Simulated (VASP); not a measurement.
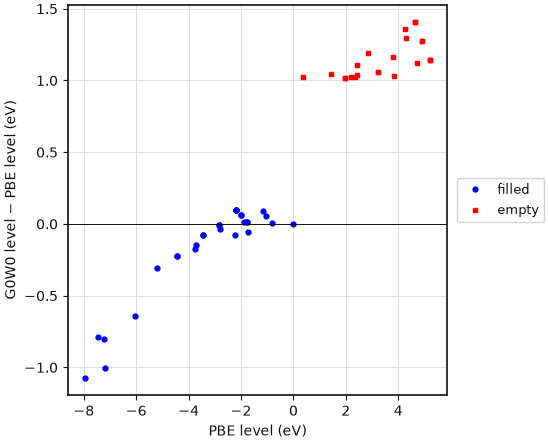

Change of each level from PBE to G0W0 against its PBE energy, both sets counted from their own valence top.

System: rocksalt PbS, space group Fm-3m (No. 225), 2 atoms in the primitive cell; cubic a = 5.931 Å. Starting point: PBE, VASP PAW PBE potentials, release 64 (Pb_d_GW, S_GW), no spin polarisation, no spin-orbit coupling, 4×4×4 k mesh, 450 eV cutoff, Gaussian smearing of 0.01 eV (VASP 6.6.1). Many-body step: G0W0 with GW iterations 1, cutoff of the response function 250 eV, frequency points 50 and empty bands 468.

### What does G0W0 do to the gap?

Over the k points computed, the smallest gap goes from 0.36 eV in PBE (direct at L) to 1.39 eV in G0W0 (direct at L), a change of +1.03 eV.

### What are the quasiparticle weights at the band edges?

The quasiparticle weight (renormalisation factor) lies between 0.79 and 0.84 for the top filled and first empty levels.

### Is the correction a rigid shift of the empty levels?

Counted from the valence top, the lowest empty level moves by +1.03 eV at L, +1.02 eV at W and +1.03 eV at X; over all 8 points computed the shifts run from +1.02 to +1.20 eV: a spread of 0.18 eV on a mean of 1.08 eV, so one scissor shift describes them only roughly. The top filled level also moves against the valence top, by +0.09 eV at Γ.

| k point | PBE direct gap (eV) | G0W0 direct gap (eV) |
| --- | --- | --- |
| L | 0.36 | 1.39 |
| W | 3.22 | 4.19 |
| X | 7.30 | 8.41 |

The k mesh is coarse (spacing up to 0.46 Å⁻¹), so the values aren't converged. Bands, screening cutoff and mesh are small and nothing is extrapolated, so the quasiparticle values aren't converged. Spin-orbit coupling is left out, which matters for Pb.

Cost: the VASP run behind this (2 atoms in its input) took 43 min (wall time) on one MPI rank of AMD EPYC 7R13 (Zen 3). Launch command: `mpirun -np 1 vasp_std > vasp.out`. The host was shared with other jobs, which can slow a run.

A closer look at the VASP input:

The output of the VASP run above holds a warning:

```
Automatic setting of frequency mesh for GW failed. Frequency mesh
properly not suitable for determining QP energies. Consider
increasing number of kpoints.
```

The frequency grid, with NOMEGA = 50 and OMEGAMAX left to VASP, is too coarse for a Kohn–Sham gap of 0.36 eV. The warning speaks of k-points, but it appears when OMEGAMAX/NOMEGA is more than about half the Kohn–Sham gap, and a denser frequency grid ends it on the same k mesh.

So the calculation was run again with these lines in the INCAR, and nothing else changed:

```
NOMEGA = 192
OMEGAMAX = 30
```

The warning no longer appears. A third run, with NOMEGA = 288, tests whether that is enough.

|  | first run | second run | third run |
| --- | --- | --- | --- |
| quasiparticle gap (eV) | 1.39 | 0.73 | 0.72 |

The coarse grid made the gap 0.66 eV wider than the second run's. Refining further moves it by only 0.01 eV, so about 0.72 eV is the value to keep from these settings. The k mesh, the bands and the response cutoff are unchanged, so this says nothing about their convergence.

All runs used VASP 6.6.1, the later ones in a build with local bug fixes that don't change this comparison. The second took 22 min on one core of an Intel Xeon 6975P-C, on a shared host.
